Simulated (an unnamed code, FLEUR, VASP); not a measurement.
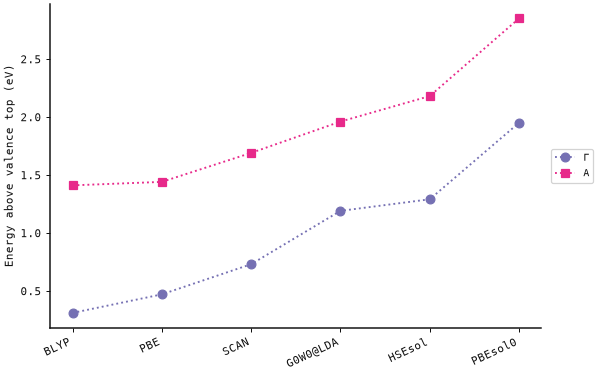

Lowest conduction level at each named k point, counted from the valence-band top at Γ, by several methods on one cell of wurtzite GaAs, space group P6_3mc (No. 186), 4 atoms in the cell; a = 3.994 Å, c = 6.586 Å (hexagonal axes). All runs are without spin-orbit coupling and carry no moments.

Q: How do the methods rank at Γ?

A: From low to high: BLYP 0.31, PBE 0.47, SCAN 0.73, G0W0@LDA 1.19, HSEsol 1.29, PBEsol0 1.95 eV. Too close to rank are G0W0@LDA against HSEsol (different programs, potentials and cutoffs).

Q: Do the methods agree on which of these conduction levels is lowest?

A: Yes: all put it at Γ.

| method | program | Γ (eV) | A (eV) |
| --- | --- | --- | --- |
| BLYP | unnamed code | 0.31 | 1.41 |
| PBE | unnamed code | 0.47 | 1.44 |
| SCAN | FLEUR | 0.73 | 1.69 |
| G0W0@LDA | VASP | 1.19 | 1.96 |
| HSEsol | unnamed code | 1.29 | 2.18 |
| PBEsol0 | unnamed code | 1.95 | 2.85 |

Settings. BLYP: BLYP with D4 dispersion, unnamed-code PAW, 8×8×4 k mesh, 420 eV cutoff, Fermi-Dirac smearing of 0.05 eV (unnamed code). PBE: unnamed-code PAW, 11×11×6 k mesh, 420 eV cutoff, Fermi-Dirac smearing of 0.05 eV (unnamed code). SCAN: all-electron, 8×8×4 k mesh, Fermi-Dirac smearing of 0.05 eV (FLEUR MaX-R8.1 (later development tree)). G0W0@LDA: LDA, VASP PAW LDA potentials, release 64 (As_GW, Ga_d_GW), 4×4×2 k mesh, 500 eV cutoff, Gaussian smearing of 0.01 eV (VASP), G0W0 with GW iterations 1, cutoff of the response function 120 eV, frequency points 50 and empty bands 271. HSEsol: unnamed-code PAW, 4×4×2 k mesh, 420 eV cutoff, Fermi-Dirac smearing of 0.05 eV (unnamed code). PBEsol0: unnamed-code PAW, 4×4×2 k mesh, 420 eV cutoff, Fermi-Dirac smearing of 0.05 eV (unnamed code).

These are six of the 27 methods that were run on this cell. The runs come from different programs and meshes, which adds differences of its own. Spin-orbit coupling is left out, which matters for As. The usual form of GaAs is zincblende. BLYP, HSEsol and PBEsol0: the PAW data sets were made with another functional. LDA, GGA and most meta-GGA functionals understate gaps. HSEsol and PBEsol0: the k mesh is coarse, so the values aren't converged, least of all with exact exchange. SCAN: the meta-GGA is that of a development version, with a GGA for the radial functions and cores and without core tails. G0W0@LDA: the k mesh is coarse, so the values aren't converged. G0W0@LDA: screening cutoff and mesh are small and nothing is extrapolated, so the quasiparticle values aren't converged. The GW values are at finite bands, cutoffs and mesh, short of the basis limit.

Wall-clock times with 4 atoms in the input: PBE single point in the unnamed code, 3.3 s on 2 threads; BLYP+D4 single point in the unnamed code, 4.6 s on 2 threads; HSEsol band structure in the unnamed code, 8.9 min on 2 threads; PBEsol0 band structure in the unnamed code, 9.2 min on 2 threads. They ran on various Arm Neoverse and Intel Xeon processors. The hosts were shared with other jobs. The unnamed code was a development build.

Follow-up:

There is a warning in the output of the VASP run above:

```
Automatic setting of frequency mesh for GW failed. Frequency mesh
properly not suitable for determining QP energies. Consider
increasing number of kpoints.
```

The frequency grid, with NOMEGA = 50 and OMEGAMAX left to VASP, is too coarse for a Kohn–Sham gap of 0.27 eV. The warning speaks of k-points, but it appears when OMEGAMAX/NOMEGA is more than about half the Kohn–Sham gap, and a denser frequency grid ends it on the same k mesh.

So the calculation was run again with these lines in the INCAR, and nothing else changed:

```
NOMEGA = 240
OMEGAMAX = 30
```

The warning no longer appears. A third run, with NOMEGA = 368, tests whether that is enough.

|  | first run | second run | third run |
| --- | --- | --- | --- |
| quasiparticle gap (eV) | 1.19 | 1.17 | 1.17 |

Here the coarse grid did little harm: the three gaps lie within 0.02 eV. That could only be known by checking. The k mesh, the bands and the response cutoff are unchanged, so this says nothing about their convergence.

All runs used VASP 6.6.1, the later ones in a build with local bug fixes that don't change this comparison.

The programs were launched with these commands:

- unnamed code (one of its runs): `dft run input.yaml --threads 2 --pin off --max-ram 5120MiB --backend cpu --events-out ev --progress --plain --runs-dir out`
- FLEUR: `inpgen -f crystal.txt -profile fastHighL`, then `fleur_MPI`
- VASP: `mpirun -np 4 vasp_std > vasp.out`
